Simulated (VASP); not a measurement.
# H on the Cu site in a supercell of Cu2O (Cuprite), part 3 of 10

Aim: the formation energy and local structure of H on the Cu site in Cu2O (Cuprite). The start is a cell from a database of measured crystal structures.

VASP 6.6.1, plane waves and PAW; the level of theory is named at each step.

So far. Step 2 (Relaxing the host crystal): The run ended after 3 ionic steps, 0.034 eV below its first step, once forces and stress met EDIFFG = -0.02. The relaxed cell has a = 4.309 Å (conventional setting).

The database entry behind the starting cell differs from later determinations by our own check (0.1 to 0.3 % short, probably kX units), so it need not match the best structure at ambient conditions.

## (3) The host's dielectric tensor, for the charge correction (continued)

Level of this step: PBE, no spin polarisation; plane waves and PAW (Cu, O) (VASP).

From OUTCAR (step 3):

```text
  LATTYP: Found a simple cubic cell.
 ALAT       =     4.3088677702

 Found     10 irreducible k-points:

   dimension x,y,z NGX =    28 NGY =   28 NGZ =   28
   dimension x,y,z NGXF=    56 NGYF=   56 NGZF=   56

   ENCUT  =  400.0 eV  29.40 Ry    5.42 a.u.   7.03  7.03  7.03*2*pi/ulx,y,z

   NELECT =      56.0000    total number of electrons

  Total       -1.4518175     -1.4518175     -1.4518175     -0.0000000     -0.0000000     -0.0000000
  in kB      -29.0758961    -29.0758961    -29.0758961     -0.0000000     -0.0000000     -0.0000000
  external PRESSURE =     -29.0758961 kB  Pullay stress =       0.0000000 kB

  energy-cutoff  :      400.00
  volume of cell :       80.00
      direct lattice vectors                 reciprocal lattice vectors
     4.308867770  0.000000000  0.000000000     0.232079528  0.000000000  0.000000000
     0.000000000  4.308867770  0.000000000     0.000000000  0.232079528  0.000000000
     0.000000000  0.000000000  4.308867770     0.000000000  0.000000000  0.232079528

 POSITION                                       TOTAL-FORCE (eV/Angst)
 -----------------------------------------------------------------------------------
      3.23165      1.07722      3.23165        -0.000000     -0.000000      0.000000
      3.23165      3.23165      1.07722        -0.000000     -0.000000     -0.000000
      1.07722      3.23165      3.23165        -0.000000      0.000000      0.000000
      1.07722      1.07722      1.07722         0.000000      0.000000     -0.000000
      2.15443      2.15443      2.15443        -0.000000     -0.000000     -0.000000
      0.00000      0.00000      0.00000        -0.000000     -0.000000     -0.000000
 -----------------------------------------------------------------------------------
    total drift:                                0.000000      0.000000      0.000000

 MACROSCOPIC STATIC DIELECTRIC TENSOR (including local field effects in DFT)
 ------------------------------------------------------
           9.356310     0.000000    -0.000000
           0.000000     9.356310     0.000000
           0.000000    -0.000000     9.356310
 ------------------------------------------------------

 PIEZOELECTRIC TENSOR (including local field effects)  for field in x, y, z        (C/m^2)
          XX          YY          ZZ          XY          YZ          ZX
  --------------------------------------------------------------------------------
  x    -0.00000    -0.00000     0.00000     0.00000     0.00000     0.00000
  y     0.00000    -0.00000     0.00000     0.00000    -0.00000     0.00000
  z     0.00000    -0.00000    -0.00000     0.00000    -0.00000    -0.00000

 BORN EFFECTIVE CHARGES (including local field effects) (in |e|, cummulative output)
 ---------------------------------------------------------------------------------
 ion    1
    1     0.84515    -0.42716     0.42716
    2    -0.42716     0.84515    -0.42716
    3     0.42716    -0.42716     0.84515
 ion    2
    1     0.84515     0.42716    -0.42716
    2     0.42716     0.84515    -0.42716
    3    -0.42716    -0.42716     0.84515
 ion    3
    1     0.84515    -0.42716    -0.42716
    2    -0.42716     0.84515     0.42716
    3    -0.42716     0.42716     0.84515
 ion    4
    1     0.84515     0.42716     0.42716
    2     0.42716     0.84515     0.42716
    3     0.42716     0.42716     0.84515
 ion    5
    1    -1.69030    -0.00000    -0.00000
    2    -0.00000    -1.69030     0.00000
    3    -0.00000    -0.00000    -1.69030
 ion    6
    1    -1.69030    -0.00000    -0.00000
    2    -0.00000    -1.69030     0.00000
    3    -0.00000    -0.00000    -1.69030

 Eigenvectors and eigenvalues of the dynamical matrix
 ----------------------------------------------------

   1 f  =   18.375237 THz   115.455019 2PiTHz  612.931932 cm-1    75.993840 meV
             X         Y         Z           dx          dy          dz
      3.231651  1.077217  3.231651     0.121337   -0.151291    0.122502
      3.231651  3.231651  1.077217    -0.133995   -0.161619    0.132831
      1.077217  3.231651  3.231651     0.121337   -0.151291   -0.122502
      1.077217  1.077217  1.077217    -0.133995   -0.161619   -0.132831
      2.154434  2.154434  2.154434     0.025101    0.620509    0.000000
      0.000000  0.000000  0.000000     0.025101    0.620509    0.000000

   2 f  =   18.375237 THz   115.455019 2PiTHz  612.931932 cm-1    75.993840 meV
             X         Y         Z           dx          dy          dz
      3.231651  1.077217  3.231651    -0.127771    0.127771   -0.156583
      3.231651  3.231651  1.077217     0.127771    0.127771   -0.156583
      1.077217  3.231651  3.231651     0.127771   -0.127771   -0.156583
      1.077217  1.077217  1.077217    -0.127771   -0.127771   -0.156583
      2.154434  2.154434  2.154434    -0.000000   -0.000000    0.621017
      0.000000  0.000000  0.000000     0.000000   -0.000000    0.621017

   3 f  =   18.375237 THz   115.455019 2PiTHz  612.931932 cm-1    75.993840 meV
             X         Y         Z           dx          dy          dz
      3.231651  1.077217  3.231651     0.161619   -0.133995    0.132831
      3.231651  3.231651  1.077217     0.151291    0.121337   -0.122502
      1.077217  3.231651  3.231651     0.161619   -0.133995   -0.132831
      1.077217  1.077217  1.077217     0.151291    0.121337    0.122502
[...]
0.000000  0.000000  0.000000     0.110859    0.007655   -0.698321

   6 f  =   14.905609 THz    93.654702 2PiTHz  497.197589 cm-1    61.644617 meV
             X         Y         Z           dx          dy          dz
      3.231651  1.077217  3.231651    -0.000000    0.000000   -0.000000
      3.231651  3.231651  1.077217     0.000000    0.000000    0.000000
      1.077217  3.231651  3.231651    -0.000000   -0.000000    0.000000
      1.077217  1.077217  1.077217    -0.000000   -0.000000    0.000000
      2.154434  2.154434  2.154434     0.533233   -0.457516    0.079636
      0.000000  0.000000  0.000000    -0.533233    0.457516   -0.079636

   7 f  =   10.251279 THz    64.410686 2PiTHz  341.945861 cm-1    42.395864 meV
             X         Y         Z           dx          dy          dz
      3.231651  1.077217  3.231651     0.288675   -0.288675    0.288675
      3.231651  3.231651  1.077217     0.288675    0.288675   -0.288675
      1.077217  3.231651  3.231651    -0.288675    0.288675    0.288675
      1.077217  1.077217  1.077217    -0.288675   -0.288675   -0.288675
      2.154434  2.154434  2.154434    -0.000000   -0.000000    0.000000
      0.000000  0.000000  0.000000     0.000000    0.000000   -0.000000

   8 f  =    4.465444 THz    28.057212 2PiTHz  148.951180 cm-1    18.467584 meV
             X         Y         Z           dx          dy          dz
      3.231651  1.077217  3.231651     0.283192    0.261206    0.101188
      3.231651  3.231651  1.077217    -0.212305   -0.097617    0.460011
      1.077217  3.231651  3.231651     0.338055    0.206343   -0.090349
      1.077217  1.077217  1.077217    -0.267168   -0.152480   -0.449172
      2.154434  2.154434  2.154434    -0.129778   -0.199053   -0.019843
      0.000000  0.000000  0.000000    -0.129778   -0.199053   -0.019843

   9 f  =    4.465444 THz    28.057212 2PiTHz  148.951180 cm-1    18.467584 meV
             X         Y         Z           dx          dy          dz
      3.231651  1.077217  3.231651     0.130669   -0.245077    0.455290
      3.231651  3.231651  1.077217    -0.239675    0.306699   -0.096487
      1.077217  3.231651  3.231651     0.121032   -0.235440   -0.457194
      1.077217  1.077217  1.077217    -0.230038    0.316337    0.094583
      2.154434  2.154434  2.154434     0.199565   -0.130460    0.003486
      0.000000  0.000000  0.000000     0.199565   -0.130460    0.003486

  10 f  =    4.465444 THz    28.057212 2PiTHz  148.951180 cm-1    18.467584 meV
             X         Y         Z           dx          dy          dz
      3.231651  1.077217  3.231651     0.352560   -0.305417   -0.063585
      3.231651  3.231651  1.077217    -0.345041   -0.343478   -0.025523
      1.077217  3.231651  3.231651    -0.304370    0.351513   -0.066195
      1.077217  1.077217  1.077217     0.311889    0.313452   -0.104256
      2.154434  2.154434  2.154434    -0.013766   -0.014710    0.237597
      0.000000  0.000000  0.000000    -0.013766   -0.014710    0.237597

  11 f  =    2.778766 THz    17.459501 2PiTHz   92.689653 cm-1    11.492047 meV
             X         Y         Z           dx          dy          dz
      3.231651  1.077217  3.231651     0.167923    0.406221    0.238298
      3.231651  3.231651  1.077217     0.167923   -0.406221   -0.238298
      1.077217  3.231651  3.231651    -0.167923   -0.406221    0.238298
      1.077217  1.077217  1.077217    -0.167923    0.406221   -0.238298
      2.154434  2.154434  2.154434     0.000000   -0.000000    0.000000
      0.000000  0.000000  0.000000     0.000000   -0.000000    0.000000

  12 f  =    2.778766 THz    17.459501 2PiTHz   92.689653 cm-1    11.492047 meV
             X         Y         Z           dx          dy          dz
      3.231651  1.077217  3.231651    -0.372114   -0.040631    0.331482
      3.231651  3.231651  1.077217    -0.372114    0.040631   -0.331482
      1.077217  3.231651  3.231651     0.372114    0.040631    0.331482
      1.077217  1.077217  1.077217     0.372114   -0.040631   -0.331482
      2.154434  2.154434  2.154434     0.000000    0.000000    0.000000
      0.000000  0.000000  0.000000     0.000000    0.000000    0.000000

  13 f  =    2.399364 THz    15.075649 2PiTHz   80.034170 cm-1     9.922968 meV
             X         Y         Z           dx          dy          dz
      3.231651  1.077217  3.231651    -0.275008    0.217285    0.492293
      3.231651  3.231651  1.077217     0.275008   -0.321783   -0.046776
      1.077217  3.231651  3.231651    -0.170509    0.321783   -0.492293
      1.077217  1.077217  1.077217     0.170509   -0.217285    0.046776
      2.154434  2.154434  2.154434     0.000000    0.000000   -0.000000
      0.000000  0.000000  0.000000     0.000000    0.000000    0.000000
    [... 43 further lines ...]
      2.154434  2.154434  2.154434     0.136181   -0.196967    0.011765
      0.000000  0.000000  0.000000     0.136181   -0.196967    0.011765

 MACROSCOPIC STATIC DIELECTRIC TENSOR IONIC CONTRIBUTION
 ------------------------------------------------------
           0.892411    -0.000000     0.000000
          -0.000000     0.892411     0.000000
           0.000000     0.000000     0.892411
 ------------------------------------------------------

 ELASTIC MODULI CONTR FROM IONIC RELAXATION (kBar)
 Direction    XX          YY          ZZ          XY          YZ          ZX
 --------------------------------------------------------------------------------
 XX          -0.0000      0.0000      0.0000     -0.0000     -0.0000      0.0000
 YY           0.0000     -0.0000      0.0000     -0.0000     -0.0000     -0.0000
 ZZ           0.0000      0.0000     -0.0000     -0.0000     -0.0000      0.0000
 XY          -0.0000     -0.0000     -0.0000   -565.8833     -0.0000      0.0000
 YZ          -0.0000     -0.0000     -0.0000     -0.0000   -565.8833      0.0000
 ZX           0.0000     -0.0000      0.0000      0.0000      0.0000   -565.8833
 --------------------------------------------------------------------------------

 PIEZOELECTRIC TENSOR IONIC CONTR  for field in x, y, z        (C/m^2)
          XX          YY          ZZ          XY          YZ          ZX
  --------------------------------------------------------------------------------
  x     0.00000     0.00000    -0.00000     0.00000     0.00000     0.00000
  y     0.00000    -0.00000     0.00000    -0.00000     0.00000    -0.00000
  z     0.00000     0.00000    -0.00000    -0.00000     0.00000    -0.00000

[... 4 parts as in an earlier step ...]

[... 2 further parts left out ...]
```

Energies printed during the response cycles are not total energies of the cell. With a direct gap this small, the dielectric response converges slowly with the mesh, so tensor and charges are uncertain; a mesh that holds the point of the least gap tends to give too large a tensor.

This step gave:

```yaml
pressure_of_the_cell: -2.908 GPa
largest_force_of_the_cell: 0 eV/Å
fermi_energy: 4.620 eV
gap_on_the_k_mesh: 0.4420 eV
least_direct_gap_on_the_k_mesh: 0.4420 eV
```

Electronic dielectric tensor with local fields:

```
9.36 0.00 0.00
0.00 9.36 0.00
0.00 0.00 9.36
```

Ionic part of the static dielectric tensor:

```
0.8924 0.0000 0.0000
0.0000 0.8924 0.0000
0.0000 0.0000 0.8924
```

Born effective charge (e), principal values of the symmetric part by kind of site:

```
atom  atoms with these values    low  middle   high   mean
 Cu1                        4   0.42    0.42   1.70   0.85
  O5                        2  -1.69   -1.69  -1.69  -1.69
```

In full for O5:

```
-1.69  0.00  0.00
 0.00 -1.69  0.00
 0.00  0.00 -1.69
```

Infrared lines, with heights relative to the strongest:

| position (cm⁻¹) | lines merged | squared mode dipole, relative |
| --- | --- | --- |
| 80 | 3 | 0.0 |
| 93 | 2 | 0.0 |
| 149 | 3 | 1.8 |
| 342 | 1 | 0.0 |
| 497 | 3 | 0.0 |
| 613 | 3 | 100 |

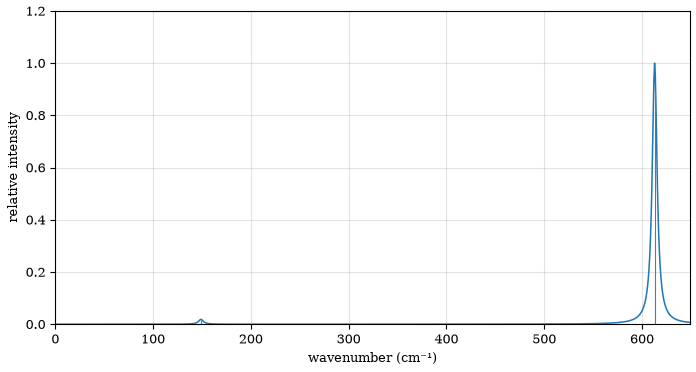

The infrared spectrum, broadened with Lorentzians of width 6 cm⁻¹; bars mark the lines.

The electrons screen with a mean of 9.36 and the ions add 0.89; the sum enters the correction.

Wall times in the study that this comes from, which may hold more runs than are used here (VASP), all on 4 MPI ranks of AMD EPYC 7R43 (Zen 3), shared host:

| run | level | formula | atoms | charge | k-mesh | cutoff | wall time |
| --- | --- | --- | --- | --- | --- | --- | --- |
| cell relaxation | PBE | Cu2O | 6 | 0 | 5×5×5 | 520 eV | 38 s |
| DFPT phonons and dielectric response | PBE | Cu2O | 6 | 0 | 5×5×5 | 400 eV | 3.9 min |
| SCF | PBE | Cu2O | 24 | 0 | 2×2×2 | 400 eV | 52 s |
| relaxation of atoms | PBE | H | 2 | 0 | 1×1×1 | 400 eV | 12 s |
| cell relaxation | PBE | Cu | 1 | 0 | 13×13×13 | 400 eV | 6.6 s |
| relaxation of atoms | PBE, spin-polarised | O | 2 | 0 | 1×1×1 | 400 eV | 56 s |
| relaxation of atoms | PBE | Cu15HO8 | 24 | 0 | 2×2×2 | 400 eV | 2.4 min |
| relaxation of atoms | PBE | Cu15HO8 | 24 | +2 | 2×2×2 | 400 eV | 2.9 min |
| relaxation of atoms | PBE | Cu15HO8 | 24 | -2 | 2×2×2 | 400 eV | 9 min |

Unfinished runs aren't counted, among them the first legs of relaxations that had to be continued: 27 min for Cu15HO8, 30 min for Cu15HO8 and 25 min for Cu15HO8.

## Correction: LASPH was left off and too coarse a k mesh for the dielectric tensor

The input of the dielectric run of Cu2O at PBE doesn't set LASPH, which is off by default. Inside the PAW spheres, exchange and correlation then miss part of what the density's non-spherical shape contributes. That usually matters most for d and f shells, such as those of Cu, and VASP doesn't warn of it.

The dielectric tensor of the same run comes from a 5×5×5 mesh. It converges far more slowly with the k mesh than the energy does, because the transitions with the least energy weigh most and often lie in a small part of the zone. VASP doesn't warn of that, so only denser meshes can show it.

The rerun turns LASPH on and has a denser mesh (without the modes, to save time). Changes to INCAR:

```diff
-IBRION = 8
-NSW = 1
+LASPH = .TRUE.
```

KPOINTS:

```
Automatic mesh
0
Gamma
10 10 10
0 0 0
```

VASP rounds the bands to 36 for these ranks. Before and after:

| run | LASPH | k mesh | ε∞ xx | Born charge xx of the first Cu (e) | Born charge xx of the first O (e) | wall time |
| --- | --- | --- | --- | --- | --- | --- |
| first run | off | 5×5×5 | 9.356 | 0.845 | -1.690 | 3.9 min |
| the same again | off | 5×5×5 | 9.356 | 0.845 | -1.690 | 37 s |
| test | on | 8×8×8 | 8.799 | 0.817 | -1.635 | 70 s |
| rerun | on | 10×10×10 | 8.724 | 0.814 | -1.628 | 1.7 min |

The last two rows agree within 0.076 in ε∞ and 0.007 e, so these results are converged in these settings to about that. The first run was on 4 MPI ranks of AMD EPYC 7R43 (Zen 3), shared host. The new runs used another build of VASP 6.6.1, on 16 MPI ranks of AMD EPYC (Zen 3) in a virtual machine, shared host.

ε∞ xx goes from 9.356 to 8.724 (-6.8 %) and the Born charge xx of the first O goes from -1.690 to -1.628 e (-3.7 %). These values supersede the first ones. Other numbers and conclusions that rest on the first run may be off too.

[end of part 3 of 10]

[Lines on the potential files, build, host, timing and source positions are cut from VASP's logs without a mark.]

[Logs are printed without paths, hosts, clocks, repeated set-up lines and the standing remarks that a program may print on its own settings, such as how far it seeks lower states.]

[Hosts, paths, dates, database ids (printed as entryN), source tags and the programs' standing remarks are cut or masked in the printed files.]

[Runs that stopped without an error message from VASP are left out.]

[In band tables of VASP the shares of atoms and orbitals are scaled to a sum of 1 inside the atoms' spheres.]
